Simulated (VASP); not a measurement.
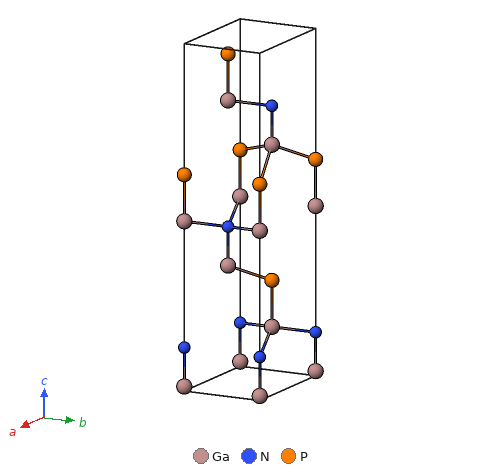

Ga2PN, space group R3m:H (No. 160), a = 3.433 Å, b = 3.433 Å, c = 17.064 Å, α = 90.00°, β = 90.00°, γ = 120.00°

```
site  Wyckoff       x       y       z
 Ga1       3a  0.3333  0.6667  0.1555
 Ga2       3a  0.0000  0.0000  0.0132
   N       3a  0.0000  0.0000  0.1252
   P       3a  0.3333  0.6667  0.2894
```

Source: the end point of a relaxation with VASP Kohn-Sham DFT of a periodic cell, LDA, VASP PAW LDA potentials, recommended (VASP); the starting structure was generated, so it need not be a known form of this composition.

> How is the cell volume shared among the sites in a plain Voronoi partition?

```csv
site,faces above 1 % of the sphere,volume (Å³),solid angle by neighbour (%)
Ga1,7,14.31,N 67 P 21 Ga 12
Ga2,13,14.36,P 61 N 23 Ga 15
N,7,13.07,Ga 91 P 6 N 4
P,13,16.30,Ga 82 P 12 N 6
```

Weighted by multiplicity the volumes add up to the cell volume, 174.1 Å³.

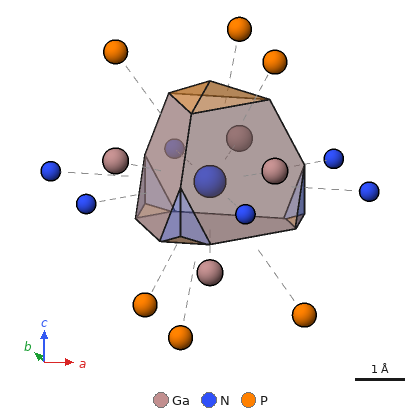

The computed Voronoi cell of N, with the neighbours that bound it.

The LDA cell relaxation behind this (4 atoms in its input) needed 28 s (wall time) on one MPI rank of Intel Xeon 6975P-C (Granite Rapids). The command was `mpirun -np 1 vasp_std > vasp.out`. The host was shared, so the time is rough.

Refining the calculation:

There is a fault in the input of the VASP run above. ENCUT = 300 eV lies below the default cutoff (ENMAX) of the N potential. An incomplete basis shows most in the stress, where it acts as a false pressure (Pulay stress), and so also in a relaxed cell. The usual choice for stresses is about 1.3 times the largest ENMAX.

So the calculation was run again with this line in the INCAR, all else as before:

```
ENCUT = 520
```

|  | first run | second run |
| --- | --- | --- |
| relaxed volume per atom (Å³) | 14.51 | 15.23 |
| relaxed length of the first cell vector (Å) | 3.433 | 3.491 |
| relaxed length of the third cell vector (Å) | 6.023 | 6.115 |

With the change the relaxed volume per atom grows by 0.72 Å³ (5.0 %). As far as this setting goes, the second run's values are the better ones. The other settings and the input cell are as before, and weren't tested.

Both runs used VASP 6.6.1, the later one in a build with local bug fixes that don't change this comparison. The second took 131 s on one core of an Intel Xeon Platinum 8259CL, on a shared host.
